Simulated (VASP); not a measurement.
# What spin-orbit coupling changes in Sb2Ru, part 3 of 4

What does spin-orbit coupling change in Sb2Ru, and what does it cost? All runs use LDA. The start is a cell from a database of measured crystal structures.

VASP 6.6.1, plane waves and PAW; the level of theory is named at each step.

So far. Step 3 (Band structure (LDA)): There is no gap at this level; the bands overlap by 0.02 eV. Step 4 (Band structure (LDA + SOC)): There is no gap at this level: valence and conduction bands touch or overlap by little. Without the coupling there was no gap either. The run took 3.8 times the core time, with 60 spinor bands against 40.

**6. Density of states (LDA + SOC)**

This step: LDA, spin-orbit coupling; plane waves and PAW (Sb, Ru_pv) (VASP 6.6.1).

Here the states are counted by energy and projected on the atoms.

Contents of INCAR:

```
SYSTEM = Sb2Ru
PREC = Accurate
ENCUT = 400
EDIFF = 1E-06
NELM = 100
ISMEAR = -5
SIGMA = 0.05
LREAL = .FALSE.
ALGO = Normal
GGA = CA
LNONCOLLINEAR = .TRUE.
MAGMOM = 0 0 0 0 0 0 0 0 0 0 0 0 0 0 0 0 0 0
NBANDS = 60
GGA_COMPAT = .FALSE.
LASPH = .TRUE.
LSORBIT = .TRUE.
LMAXMIX = 4
LORBIT = 11
LWAVE = .FALSE.
LCHARG = .FALSE.
KPAR = 4
NEDOS = 2001
```

Contents of POSCAR:

```
Sb2Ru
1.0
    5.9514000000      0.0000000000      0.0000000000
    0.0000000000      6.6743000000      0.0000000000
    0.0000000000      0.0000000000      3.1790000000
Sb Ru
4 2
Direct
    0.1812000000      0.3590000000      0.0000000000
    0.8188000000      0.6410000000      0.0000000000
    0.6812000000      0.1410000000      0.5000000000
    0.3188000000      0.8590000000      0.5000000000
    0.0000000000      0.0000000000      0.0000000000
    0.5000000000      0.5000000000      0.5000000000
```

Contents of KPOINTS:

```
Automatic mesh
0
Gamma
5 4 8
0 0 0
```

The projector-augmented-wave data sets are Sb and Ru_pv (LDA family, release 64).

Command:

```sh
$ mpirun -np 4 vasp_ncl
```

The log of the run:

```text
[... set-up lines as in an earlier step ...]
 entering main loop
       N       E                     dE             d eps       ncg     rms          rms(c)
DAV:   1     0.360254338679E+03    0.36025E+03   -0.19967E+04  6752   0.117E+03
DAV:   2    -0.184420152313E+02   -0.37870E+03   -0.36312E+03  6452   0.319E+02
DAV:   3    -0.430156929194E+02   -0.24574E+02   -0.23602E+02  6396   0.798E+01
DAV:   4    -0.437342845733E+02   -0.71859E+00   -0.71340E+00  6344   0.134E+01
DAV:   5    -0.437536392755E+02   -0.19355E-01   -0.19335E-01  7324   0.244E+00    0.148E+01
DAV:   6    -0.430764238970E+02    0.67722E+00   -0.17650E+00  5792   0.100E+01    0.594E+00
DAV:   7    -0.429008735318E+02    0.17555E+00   -0.92689E-01  5960   0.657E+00    0.517E+00
DAV:   8    -0.427783274540E+02    0.12255E+00   -0.47379E-01  5740   0.539E+00    0.443E-01
DAV:   9    -0.427786784850E+02   -0.35103E-03   -0.22563E-02  6300   0.815E-01    0.346E-01
DAV:  10    -0.427780464172E+02    0.63207E-03   -0.17206E-03  6192   0.279E-01    0.157E-01
DAV:  11    -0.427780074106E+02    0.39007E-04   -0.16016E-04  6132   0.837E-02    0.553E-02
DAV:  12    -0.427780060295E+02    0.13811E-05   -0.29179E-05  6288   0.309E-02    0.176E-02
DAV:  13    -0.427780048158E+02    0.12137E-05   -0.80774E-06  5924   0.166E-02    0.386E-03
DAV:  14    -0.427780048248E+02   -0.89804E-08   -0.95627E-07  3548   0.440E-03
   1 F= -.42778005E+02 E0= -.42778005E+02  d E =0.000000E+00  mag=    -0.0000    -0.0000     0.0000
```

The job ended after 2.6 min (4 MPI ranks of Intel Xeon Platinum 8175M at 2.50GHz (Skylake/Cascade Lake), shared host; peak memory 2.1 GiB).

Parts of OUTCAR (step 6):

```text
   NELECT =      48.0000    total number of electrons

 E-fermi :   9.4693

 k-point     1 :       0.0000    0.0000    0.0000
  band No.  band energies     occupation
    ...
     44       8.8238      1.00000
     45       8.8686      1.00000
     46       8.8686      1.00000
     47       8.9734      1.00000
     48       8.9734      1.00000
     49      11.2811      0.00000
     50      11.2811      0.00000
     51      11.9288      0.00000
     52      11.9288      0.00000
     53      12.7328      0.00000
    ...

  Total       -2.1209260     -2.4976798     -1.7295032      0.0000000      0.0000000      0.0000000
  in kB      -26.9104347    -31.6907088    -21.9440384      0.0000000      0.0000000      0.0000000
  external PRESSURE =     -26.8483940 kB  Pullay stress =       0.0000000 kB

 POSITION                                       TOTAL-FORCE (eV/Angst)
 -----------------------------------------------------------------------------------
      1.07839      2.39607      0.00000         0.152480     -0.162003      0.000000
      4.87301      4.27823      0.00000        -0.152480      0.162003      0.000000
      4.05409      0.94108      1.58950         0.152480      0.162003     -0.000000
      1.89731      5.73322      1.58950        -0.152480     -0.162003      0.000000
      0.00000      0.00000      0.00000         0.000000      0.000000      0.000000
      2.97570      3.33715      1.58950         0.000000      0.000000      0.000000
 -----------------------------------------------------------------------------------
    total drift:                               -0.000000      0.000000      0.000000

  FREE ENERGIE OF THE ION-ELECTRON SYSTEM (eV)
  ---------------------------------------------------
  free  energy   TOTEN  =       -42.7780048248 eV

  energy  without entropy=      -42.7780048248  energy(sigma->0) =      -42.77800482

 Spin-Orbit-Coupling matrix elements
 Ion:    1  E_soc:     -0.1316989
 Ion:    2  E_soc:     -0.1316989
 Ion:    3  E_soc:     -0.1316989
 Ion:    4  E_soc:     -0.1316989
 Ion:    5  E_soc:     -0.2813381
 Ion:    6  E_soc:     -0.2813381

[... 12 parts as in an earlier step ...]

[... 8 further parts left out ...]
```

This step gave:

| Quantity | Value |
| --- | --- |
| SCF cycles | 14 |
| bands | 60 |
| free energy (TOTEN) | -42.78 eV |
| Fermi energy | 9.469 eV |
| pressure | -2.685 GPa |

On-site spin-orbit energy by atom:

```
atom  on-site spin-orbit energy (eV)
 Sb1                          -0.132
 Sb2                          -0.132
 Sb3                          -0.132
 Sb4                          -0.132
 Ru5                          -0.281
 Ru6                          -0.281
```

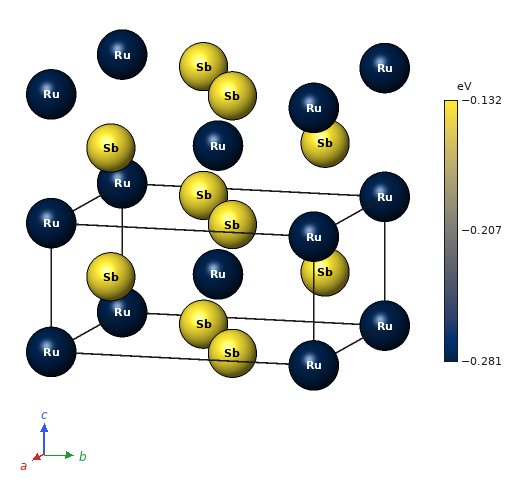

Atoms coloured by on-site spin-orbit energy. 1×1×2 cells are drawn. Some periodic images of atoms are drawn too.

The density of states has structure finer than the step of the table below, so its rows give means over 1 eV, whole bins alone (the curve runs from -12.0 to 0.998 eV). Peaks (eV: height): total -3.1: 6.12, -2.6: 7.63, -1.7: 11.6, -0.5: 9.62; Ru d -2.6: 3.56, -1.7: 6.89, -0.6: 5.26, 0.7: 2.60; Sb p -4.8: 1.23, -3.1: 1.24, -2.5: 1.22, -0.5: 1.72; Ru p -2.5: 0.140, -1.7: 0.166, -1.4: 0.218, -0.5: 0.267; Sb s -9.2: 2.27, -7.9: 1.24.

States under -12.0 eV and over 1.0 eV are left out. Table of density of states by energy, zero at the valence-band top; means over each step; values in states/eV/cell:

```
energy (eV)   total     Ru d     Sb p     Ru p    Sb s     Ru s
        -11    1.39   0.0154   0.0277   0.0151   0.678   0.0355
        -10    1.72   0.0540   0.0401   0.0179   0.881   0.0359
         -9    2.71    0.117   0.0547   0.0406    1.46   0.0481
         -8    1.65    0.128   0.0455   0.0263   0.889   0.0234
         -7  0.0653  0.00289  0.00195  0.00170  0.0363   5.9e-4
         -6  0.0501  0.00682   0.0128   3.6e-4  9.2e-4  0.00261
         -5    3.19    0.516    0.796   0.0386  0.0746    0.149
         -4    3.87     1.11    0.871   0.0517  0.0980    0.122
         -3    5.48     2.34     1.00   0.0866  0.0818   0.0771
         -2    7.27     3.88    0.946    0.124   0.107   0.0592
         -1    6.28     3.39    0.836    0.145  0.0672   0.0330
          0    2.11    0.945    0.408   0.0595  0.0280  0.00710
```

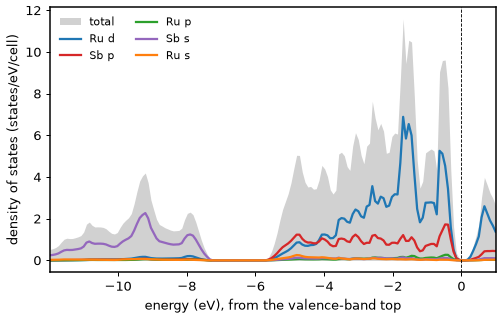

Density of states, plotted against energy.

Force by atom:

```
atom  x (eV/Å)  y (eV/Å)  z (eV/Å)   size
 Sb1     0.152    -0.162     0.000  0.222
 Sb2    -0.152     0.162     0.000  0.222
 Sb3     0.152     0.162     0.000  0.222
 Sb4    -0.152    -0.162     0.000  0.222
 Ru5     0.000     0.000     0.000  0.000
 Ru6     0.000     0.000     0.000  0.000
```

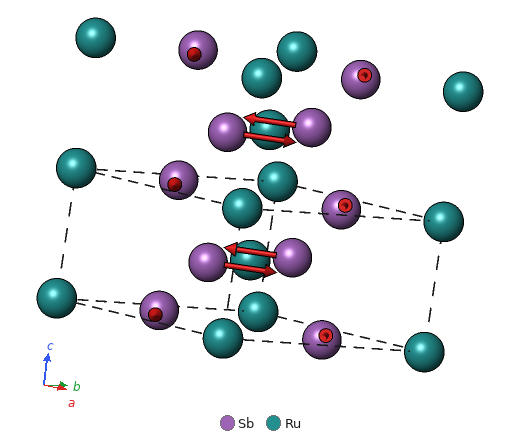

Force as arrows, the longest 0.222 eV/Å. 1×1×2 cells are drawn. Some periodic images of atoms are drawn too.

**7. Full relaxation (LDA)**

This step: LDA; plane waves and PAW (Sb, Ru_pv) (VASP 6.6.1).

Last, the cell itself: ISIF = 3 frees volume, shape and positions, first without the coupling.

Contents of INCAR:

```
SYSTEM = Sb2Ru
PREC = Accurate
ENCUT = 400
EDIFF = 1E-06
NELM = 100
ISMEAR = -1
SIGMA = 0.05
LREAL = .FALSE.
ALGO = Normal
GGA = CA
NBANDS = 30
LASPH = .TRUE.
LORBIT = 11
LWAVE = .FALSE.
LCHARG = .FALSE.
KPAR = 4
IBRION = 2
NSW = 60
ISIF = 3
EDIFFG = -0.01
```

POSCAR is that of step 6.

KPOINTS is that of step 6.

Command:

```sh
$ mpirun -np 4 vasp_std
```

The log of the run:

```text
[... set-up lines as in an earlier step ...]
 entering main loop
       N       E                     dE             d eps       ncg     rms          rms(c)
[... 13 cycles as in an earlier step ...]
   1 F= -.42237059E+02 E0= -.42235512E+02  d E =-.422371E+02
 curvature:   0.00 expect dE= 0.000E+00 dE for cont linesearch  0.000E+00
 trial: gam= 0.00000 g(F)=  0.950E-02 g(S)=  0.122E+00 ort = 0.000E+00 (trialstep = 0.100E+01)
 search vector abs. value=  0.131E+00
 bond charge predicted
       N       E                     dE             d eps       ncg     rms          rms(c)
DAV:   1    -0.445651214564E+02   -0.23281E+01   -0.36986E+01  2814   0.522E+01    0.150E+01
DAV:   2    -0.435225881081E+02    0.10425E+01   -0.22297E+01  2860   0.357E+01    0.861E+00
DAV:   3    -0.422351400272E+02    0.12874E+01   -0.51109E+00  2874   0.183E+01    0.248E+00
DAV:   4    -0.422118502749E+02    0.23290E-01   -0.33406E-01  2802   0.311E+00    0.126E+00
DAV:   5    -0.421980366806E+02    0.13814E-01   -0.39507E-02  3032   0.152E+00    0.102E+00
DAV:   6    -0.421945467557E+02    0.34899E-02   -0.16130E-02  3048   0.679E-01    0.242E-01
DAV:   7    -0.421946490744E+02   -0.10232E-03   -0.10392E-03  3104   0.160E-01    0.101E-01
DAV:   8    -0.421946331888E+02    0.15886E-04   -0.15241E-04  3318   0.782E-02    0.236E-02
DAV:   9    -0.421946335457E+02   -0.35690E-06   -0.76436E-06  2950   0.167E-02
   2 F= -.42194634E+02 E0= -.42192770E+02  d E =0.424257E-01
[...]
3 F= -.42262831E+02 E0= -.42261178E+02  d E =-.257713E-01
[...]
4 F= -.42265638E+02 E0= -.42263972E+02  d E =-.280741E-02
[...]
5 F= -.42265938E+02 E0= -.42264265E+02  d E =-.310726E-02
[...]
6 F= -.42266046E+02 E0= -.42264382E+02  d E =-.108244E-03
[...]
7 F= -.42266053E+02 E0= -.42264388E+02  d E =-.115117E-03
 curvature:  -0.42 expect dE=-0.235E-04 dE for cont linesearch -0.526E-07
 trial: gam= 0.21045 g(F)=  0.926E-05 g(S)=  0.471E-04 ort =-0.637E-05 (trialstep = 0.920E+00)
 search vector abs. value=  0.679E-04
 bond charge predicted
       N       E                     dE             d eps       ncg     rms          rms(c)
DAV:   1    -0.422663842763E+02   -0.33137E-03   -0.75183E-03  2736   0.631E-01    0.139E-01
DAV:   2    -0.422662258244E+02    0.15845E-03   -0.21781E-03  2906   0.368E-01    0.850E-02
DAV:   3    -0.422660833606E+02    0.14246E-03   -0.47122E-04  2968   0.169E-01    0.244E-02
DAV:   4    -0.422660719790E+02    0.11382E-04   -0.64335E-05  3086   0.448E-02    0.773E-03
DAV:   5    -0.422660718792E+02    0.99873E-07   -0.45642E-06  2876   0.132E-02
   8 F= -.42266072E+02 E0= -.42264404E+02  d E =-.189399E-04
 trial-energy change:   -0.000019  1 .order   -0.000019   -0.000051    0.000012
 step:   0.7411(harm=  0.7411)  dis= 0.00029  next Energy=   -42.266073 (dE=-0.204E-04)
 reached required accuracy - stopping structural energy minimisation
```

The job ended after 2.5 min (4 MPI ranks; peak memory 0.95 GiB).

Parts of OUTCAR (step 7):

```text
   NELECT =      48.0000    total number of electrons

 E-fermi :   9.8398

 k-point     1 :       0.0000    0.0000    0.0000
  band No.  band energies     occupation
    ...
     20       8.0542      2.00000
     21       8.6370      2.00000
     22       9.1284      2.00000
     23       9.1311      2.00000
     24       9.1590      2.00000
     25      11.6138      0.00000
     26      12.2754      0.00000
     27      13.3409      0.00000
     28      13.8154      0.00000
     29      14.5756      0.00000
    ...

  Total       -0.0226569     -0.0361587     -0.0203760      0.0000000      0.0000000      0.0000000
  in kB       -0.2931885     -0.4679063     -0.2636724      0.0000000      0.0000000      0.0000000
  external PRESSURE =      -0.3415891 kB  Pullay stress =       0.0000000 kB

 POSITION                                       TOTAL-FORCE (eV/Angst)
 -----------------------------------------------------------------------------------
      1.08043      2.36529      3.15875        -0.002056     -0.000339      0.000000
      4.83868      4.25678      0.00000         0.002056      0.000339     -0.000000
      4.03998      0.94574      1.57937        -0.002056      0.000339      0.000000
      1.87913      5.67632      1.57937         0.002056     -0.000339     -0.000000
      5.91911     -0.00000      0.00000        -0.000000      0.000000      0.000000
      2.95955      3.31103      1.57937        -0.000000      0.000000      0.000000
 -----------------------------------------------------------------------------------
    total drift:                                0.000000      0.000000     -0.000000

  FREE ENERGIE OF THE ION-ELECTRON SYSTEM (eV)
  ---------------------------------------------------
  free  energy   TOTEN  =       -42.2660718792 eV

  energy  without entropy=      -42.2627357620  energy(sigma->0) =      -42.26440382

 reached required accuracy - stopping structural energy minimisation

[... 8 parts as in an earlier step ...]

[... 9 further parts left out ...]
```

The gap is read on the k-mesh alone, so it is an upper bound where the band edges lie off the mesh. The run keeps the 8 symmetry operations of its start, so it cannot find a distortion of lower symmetry.

Step by step:

```
step  energy less that of the first step (eV)  largest force (eV/Å)  pressure (GPa)  volume (Å³)
   1                                   0.0000                0.2219           -2.83       126.27
   2                                   0.0424                0.0981            5.51       119.61
   3                                  -0.0258                0.1462            0.13       123.67
   4                                  -0.0286                0.0522            0.03       123.74
   5                                  -0.0289                0.0136           -0.01       123.77
   6                                  -0.0290                0.0100            0.04       123.74
   7                                  -0.0290                0.0069            0.03       123.75
   8                                  -0.0290                0.0021           -0.03       123.81
```

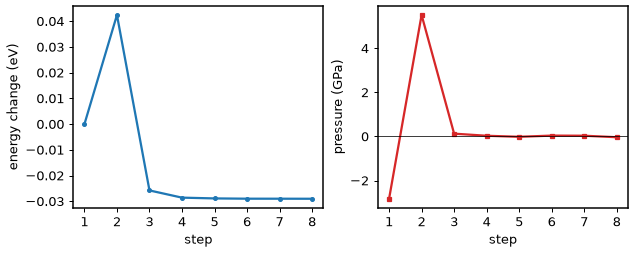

Energy and pressure along the relaxation.

```
conventional cell, symmetrised  before  after  change
                         a (Å)   5.951  5.919  -0.5 %
                         b (Å)   6.674  6.622  -0.8 %
                         c (Å)   3.179  3.159  -0.6 %
              volume (Å³/atom)   21.05  20.64  -1.9 %
```

The atoms that moved most (Å, as changes of fractional coordinates times the final cell):

```
atom      dx      dy     dz  length
 Sb2  -0.008   0.012  0.000   0.014
 Sb3   0.008   0.012  0.000   0.014
 Sb4  -0.008  -0.012  0.000   0.014
 Sb1   0.008  -0.012  0.000   0.014
```

Final coordinates:

```xyz
6
Lattice="5.9191 0.0000 0.0000 0.0000 6.6221 0.0000 0.0000 0.0000 3.1587" Properties=species:S:1:pos:R:3 pbc="T T T"
Sb    1.0804    2.3653    0.0000
Sb    4.8387    4.2568    0.0000
Sb    4.0400    0.9457    1.5794
Sb    1.8791    5.6763    1.5794
Ru    0.0000    0.0000    0.0000
Ru    2.9596    3.3110    1.5794
```

Numbers from this step:

* bands: 30
* free energy (TOTEN): -42.27 eV
* energy at zero smearing: -42.26 eV
* Fermi energy: 9.840 eV
* pressure: -0.03416 GPa
* metallic: no
* valence top at k: 0.4, 0.5, 0.5
* conduction bottom at k: 0, 0, 0.25
* least direct gap at k: 0, 0.25, 0.25
* SCF cycles over all ionic steps: 59
* gap on the k-mesh: 0.1021 eV
* least direct gap on the k-mesh: 0.4380 eV

It ends with a largest force of 0.002 eV/Å and a pressure of -0.03 GPa.

**Going back: a gap that belongs to the k mesh**

The gap of the density-of-states run in step 6 is read on a 5×4×8 mesh. A mesh only samples the bands, so where they touch or overlap between its points it shows a gap that is too wide, or isn't there at all.

The rerun has a denser mesh, with multiples of six so that it holds the zone's halves and thirds. Changes to INCAR:

```diff
-KPAR = 4
```

KPOINTS:

```
Automatic mesh
0
Gamma
24 18 36
0 0 0
```

VASP rounds the bands to 64 for these ranks. Started by `mpirun -np 8 vasp_ncl`, it ends with:

```text
DAV:  11    -0.427771922814E+02    0.26036E-04   -0.12577E-04377664   0.694E-02    0.549E-02
DAV:  12    -0.427771901025E+02    0.21789E-05   -0.12232E-05375824   0.196E-02    0.165E-02
DAV:  13    -0.427771891571E+02    0.94540E-06   -0.37502E-06326016   0.115E-02
   1 F= -.42777189E+02 E0= -.42777189E+02  d E =0.000000E+00  mag=     0.0000    -0.0000    -0.0000
```

Before and after:

| run | k mesh | gap (eV) | wall time |
| --- | --- | --- | --- |
| first run | 5×4×8 | 0.127 | 2.6 min |
| the same again | 5×4×8 | 0.127 | 30 s (on 32 ranks) |
| test | 12×6×12 | 0.029 | 1.8 min (on 32 ranks) |
| test | 18×12×24 | 0.000 | 7.8 min (on 32 ranks) |
| rerun | 24×18×36 | 0.000 | 62 min |

The last two rows agree within 0.001 eV, so these results are converged in this setting to about that. The first run was on 4 MPI ranks of Intel Xeon Platinum 8175M at 2.50GHz (Skylake/Cascade Lake), shared host. The new runs used another build of VASP 6.6.1, and the rerun was on 8 MPI ranks of AMD EPYC (Zen 4) in a virtual machine, shared host.

The gap goes from 0.127 to 0.000 eV. So there is no gap. These values supersede the first ones. Other numbers and conclusions above still rest on the first settings, and may be off too.

**Rerun: a gap that belongs to the k points**

The gap of the cell relaxation in step 7 is read on a 5×4×8 mesh. That only samples the bands. Where the band edges lie between the points the gap comes out too wide, and bands that touch or cross can seem to have a gap. VASP doesn't warn of that.

Below, "first run" is the cell relaxation in step 7. The reruns are single points on the cell at which that run ended, with a narrow smearing, on meshes that are multiples of six and so hold the zone's halves and thirds. Changes from the first run's INCAR to the rerun's:

```diff
-ISMEAR = -1
+ISMEAR = 0
-SIGMA = 0.05
+SIGMA = 0.01
-IBRION = 2
-NSW = 60
-ISIF = 3
+ISIF = 2
-EDIFFG = -0.01
```

The rerun's KPOINTS:

```
Automatic mesh
0
Gamma
12 12 18
0 0 0
```

Started by `mpirun -np 4 vasp_std`, the last run ends with:

```text
DAV:  11    -0.422606939068E+02    0.12705E-04   -0.17799E-04 33440   0.825E-02    0.290E-02
DAV:  12    -0.422606906948E+02    0.32119E-05   -0.25843E-05 34074   0.290E-02    0.599E-03
DAV:  13    -0.422606907882E+02   -0.93315E-07   -0.26166E-06 26028   0.875E-03
   1 F= -.42260691E+02 E0= -.42260687E+02  d E =-.826031E-05
```

The runs side by side ("none" means an overlap, or a gap under 0.02 eV):

| run | k mesh | gap (eV) | wall time |
| --- | --- | --- | --- |
| first run | 5×4×8 | 0.102 | 2.5 min on 4 ranks |
| the same again | 5×4×8 | 0.102 | 1.7 min on 4 ranks |
| test | 6×6×12 | none | 60 s on 4 ranks |
| rerun | 12×12×18 | none | 3.4 min on 4 ranks |

The first run was on 4 MPI ranks of Intel Xeon Platinum 8175M at 2.50GHz (Skylake/Cascade Lake), shared host. The later ones used another build of VASP 6.6.1, on AMD EPYC (Zen 3) in virtual machines on shared hosts.

The gap of 0.102 eV came from the sampling. With LDA, this cell of Sb2Ru has none above 0.02 eV: its bands overlap, touch or nearly touch, so at this level it is a metal or semimetal for practical purposes. Whether the real material has a gap is another question, since such functionals tend to underestimate gaps. Where the text above gives it a gap or calls it not metallic, that holds for the sampled points alone. Any other gap in this study is an upper bound in the same way, and wasn't redone in this section.

(Continued in part 4 of 4.)

[Lines on the potential files, build, host, timing and source positions are cut from VASP's logs without a mark.]

[Logs are printed without paths, hosts, clocks, repeated set-up lines and the standing remarks that a program may print on its own settings, such as how far it seeks lower states.]

[Hosts, paths, dates, database ids (printed as entryN), source tags and the programs' standing remarks are cut or masked in the printed files.]

[In band tables of VASP the shares of atoms and orbitals are scaled to a sum of 1 inside the atoms' spheres.]
